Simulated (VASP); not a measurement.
# Run report: CaO, geometry relaxation (part 5 of 5)

The same run, continued: CaO (slab, 8 atoms in the cell); Kohn-Sham DFT of a periodic cell, PBE, VASP PAW PBE potentials, recommended, no spin polarisation (VASP 6.6.1); cutoff 230 eV, 8×8×1 k-mesh, Gaussian smearing of 0.03 eV. 

Geometry of the input (Å; fractional positions):
```
3.1124  0.0000  0.0000
0.0000  3.1124  0.0000
0.0000  0.0000  20.6023
Ca 0.0000  0.0000  0.3398
Ca 0.5000  0.5000  0.4466
Ca 0.0000  0.0000  0.5534
Ca 0.5000  0.5000  0.6602
O  0.5000  0.5000  0.3398
O  0.0000  0.0000  0.4466
O  0.5000  0.5000  0.5534
O  0.0000  0.0000  0.6602
```

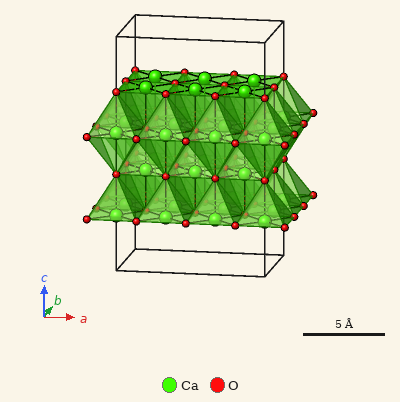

Fig. 1: The geometry at step 11, counting from 0 (polyhedral view of the 3 × 2 repeat of the cell, with the vacuum cut short, seen slightly off an axis; polyhedra are completed across the faces of the cell).

### Trajectory as extended XYZ, continued
```
8
Lattice="3.1124 0.0000 0.0000 0.0000 3.1124 0.0000 0.0000 0.0000 20.6023" Properties=species:S:1:pos:R:3:forces:R:3 step=7 energy=-49.68005
Ca    0.0000    0.0000    6.4732    0.0000   0.0000  -0.2483
Ca    1.5562    1.5562    9.0011    0.0000   0.0000   0.1243
Ca    0.0000    0.0000   11.6013    0.0000   0.0000  -0.1243
Ca    1.5562    1.5562   14.1291    0.0000   0.0000   0.2483
O     1.5562    1.5562    6.4808    0.0000   0.0000  -0.0211
O     0.0000    0.0000    8.9979    0.0000   0.0000   0.0294
O     1.5562    1.5562   11.6044    0.0000   0.0000  -0.0294
O     0.0000    0.0000   14.1215    0.0000   0.0000   0.0211
8
Lattice="3.1124 0.0000 0.0000 0.0000 3.1124 0.0000 0.0000 0.0000 20.6023" Properties=species:S:1:pos:R:3:forces:R:3 step=8 energy=-49.68640
Ca    0.0000    0.0000    6.4366    0.0000   0.0000  -0.1239
Ca    1.5562    1.5562    8.9785    0.0000   0.0000   0.2954
Ca    0.0000    0.0000   11.6239    0.0000   0.0000  -0.2954
Ca    1.5562    1.5562   14.1658    0.0000   0.0000   0.1239
O     1.5562    1.5562    6.4557    0.0000   0.0000  -0.0793
O     0.0000    0.0000    9.0000    0.0000   0.0000  -0.1053
O     1.5562    1.5562   11.6024    0.0000   0.0000   0.1053
O     0.0000    0.0000   14.1466    0.0000   0.0000   0.0793
8
Lattice="3.1124 0.0000 0.0000 0.0000 3.1124 0.0000 0.0000 0.0000 20.6023" Properties=species:S:1:pos:R:3:forces:R:3 step=9 energy=-49.69995
Ca    0.0000    0.0000    6.3928    0.0000   0.0000   0.0428
Ca    1.5562    1.5562    8.9919    0.0000   0.0000   0.0305
Ca    0.0000    3.1124   11.6104    0.0000   0.0000  -0.0305
Ca    1.5562    1.5562   14.2095    0.0000   0.0000  -0.0428
O     1.5562    1.5562    6.4264    0.0000   0.0000  -0.0806
O     3.1124    0.0000    8.9902    0.0000   0.0000  -0.0241
O     1.5562    1.5562   11.6122    0.0000   0.0000   0.0241
O     0.0000    0.0000   14.1760    0.0000   0.0000   0.0806
8
Lattice="3.1124 0.0000 0.0000 0.0000 3.1124 0.0000 0.0000 0.0000 20.6023" Properties=species:S:1:pos:R:3:forces:R:3 step=10 energy=-49.70004
Ca    0.0000    0.0000    6.3880    0.0000   0.0000   0.0610
Ca    1.5562    1.5562    8.9934    0.0000   0.0000   0.0013
Ca    0.0000    0.0000   11.6089    0.0000   0.0000  -0.0013
Ca    1.5562    1.5562   14.2143    0.0000   0.0000  -0.0610
O     1.5562    1.5562    6.4231    0.0000   0.0000  -0.0815
O     0.0000    0.0000    8.9891    0.0000   0.0000  -0.0147
O     1.5562    1.5562   11.6132    0.0000   0.0000   0.0147
O     0.0000    0.0000   14.1792    0.0000   0.0000   0.0815
8
Lattice="3.1124 0.0000 0.0000 0.0000 3.1124 0.0000 0.0000 0.0000 20.6023" Properties=species:S:1:pos:R:3:forces:R:3 step=11 energy=-49.70117
Ca    0.0000    0.0000    6.3912    0.0000   0.0000  -0.0082
Ca    1.5562    1.5562    8.9947    0.0000   0.0000  -0.0330
Ca    3.1124    0.0000   11.6077    0.0000   0.0000   0.0330
Ca    1.5562    1.5562   14.2112    0.0000   0.0000   0.0082
O     1.5562    1.5562    6.4116    0.0000   0.0000  -0.0052
O     3.1124    0.0000    8.9867    0.0000   0.0000   0.0161
O     1.5562    1.5562   11.6157    0.0000   0.0000  -0.0161
O     0.0000    0.0000   14.1907    0.0000   0.0000   0.0052
8
Lattice="3.1124 0.0000 0.0000 0.0000 3.1124 0.0000 0.0000 0.0000 20.6023" Properties=species:S:1:pos:R:3:forces:R:3 step=12 energy=-49.70117
Ca    0.0000    0.0000    6.3910    0.0000   0.0000  -0.0044
Ca    1.5562    1.5562    8.9946    0.0000   0.0000  -0.0314
Ca    0.0000    0.0000   11.6077    0.0000   0.0000   0.0314
Ca    1.5562    1.5562   14.2113    0.0000   0.0000   0.0044
O     1.5562    1.5562    6.4121    0.0000   0.0000  -0.0079
O     0.0000    0.0000    8.9868    0.0000   0.0000   0.0151
O     1.5562    1.5562   11.6156    0.0000   0.0000  -0.0151
O     0.0000    0.0000   14.1903    0.0000   0.0000   0.0079
8
Lattice="3.1124 0.0000 0.0000 0.0000 3.1124 0.0000 0.0000 0.0000 20.6023" Properties=species:S:1:pos:R:3:forces:R:3 step=13 energy=-49.70129
Ca    0.0000    0.0000    6.3909    0.0000   0.0000  -0.0145
Ca    1.5562    1.5562    8.9913    0.0000   0.0000   0.0044
Ca    3.1124    0.0000   11.6110    0.0000   0.0000  -0.0044
Ca    1.5562    1.5562   14.2114    0.0000   0.0000   0.0145
O     1.5562    1.5562    6.4099    0.0000   0.0000  -0.0026
O     3.1124    0.0000    8.9881    0.0000   0.0000  -0.0068
O     1.5562    1.5562   11.6142    0.0000   0.0000   0.0068
O     0.0000    0.0000   14.1924    0.0000   0.0000   0.0026
8
Lattice="3.1124 0.0000 0.0000 0.0000 3.1124 0.0000 0.0000 0.0000 20.6023" Properties=species:S:1:pos:R:3:forces:R:3 step=14 energy=-49.70130
Ca    0.0000    0.0000    6.3909    0.0000   0.0000  -0.0132
Ca    1.5562    1.5562    8.9916    0.0000   0.0000   0.0004
Ca    0.0000    0.0000   11.6107    0.0000   0.0000  -0.0004
Ca    1.5562    1.5562   14.2114    0.0000   0.0000   0.0132
O     1.5562    1.5562    6.4101    0.0000   0.0000  -0.0038
O     0.0000    0.0000    8.9880    0.0000   0.0000  -0.0041
O     1.5562    1.5562   11.6143    0.0000   0.0000   0.0041
O     0.0000    0.0000   14.1922    0.0000   0.0000   0.0038
8
Lattice="3.1124 0.0000 0.0000 0.0000 3.1124 0.0000 0.0000 0.0000 20.6023" Properties=species:S:1:pos:R:3:forces:R:3 step=15 energy=-49.70133
Ca    0.0000    0.0000    6.3895    0.0000   0.0000  -0.0083
Ca    1.5562    1.5562    8.9912    0.0000   0.0000   0.0025
Ca    3.1124    0.0000   11.6111    0.0000   0.0000  -0.0025
Ca    1.5562    1.5562   14.2129    0.0000   0.0000   0.0083
O     1.5562    1.5562    6.4094    0.0000   0.0000  -0.0055
O     3.1124    0.0000    8.9878    0.0000   0.0000  -0.0060
O     1.5562    1.5562   11.6146    0.0000   0.0000   0.0060
O     0.0000    0.0000   14.1929    0.0000   0.0000   0.0055
```

### Results in brief

```tsv
quantity	value
outcome	converged
electrons treated	64
free energy	−49.7013 eV
Fermi energy	−0.025 eV
gap on the k-point mesh	2.41 eV
final volume	199.57 Å³
largest force (length of the vector) at the end	0.008 eV/Å
wall time	3.5 min (CPU time 7 min)
peak memory	0.16 GiB
```

Hardware used: 2 MPI ranks of AMD EPYC 9R45 (Zen 5). The host was shared with other jobs.

Refining the calculation:

A setting needs another look in the VASP run above. ENCUT = 230 eV lies below the default cutoff (ENMAX) of the O potential. An incomplete basis shows most in the stress, where it acts as a false pressure (Pulay stress), and so also in a relaxed cell. The usual choice for stresses is about 1.3 times the largest ENMAX.

So the calculation was run again with this line in the INCAR, and nothing else changed:

```
ENCUT = 520
```

|  | first run | second run |
| --- | --- | --- |
| pressure (GPa) | -32.79 | 11.80 |
| gap on the k mesh (eV) | 2.41 | 2.31 |

With the change the pressure rises by 44.59 GPa and the gap falls by 0.10 eV. As far as this setting goes, the second run's values are the better ones. The other settings and the input cell are as before, and weren't tested.

Both runs used VASP 6.6.1, the later one in a build with local bug fixes that don't change this comparison. The second took 23 min on one core of an Intel Xeon Platinum 8375C, on a shared host.

The run was launched with:

```sh
cat potpaw_PBE.64/Ca_sv/POTCAR potpaw_PBE.64/O/POTCAR > POTCAR
mpirun -np 2 vasp_std > vasp.out
```
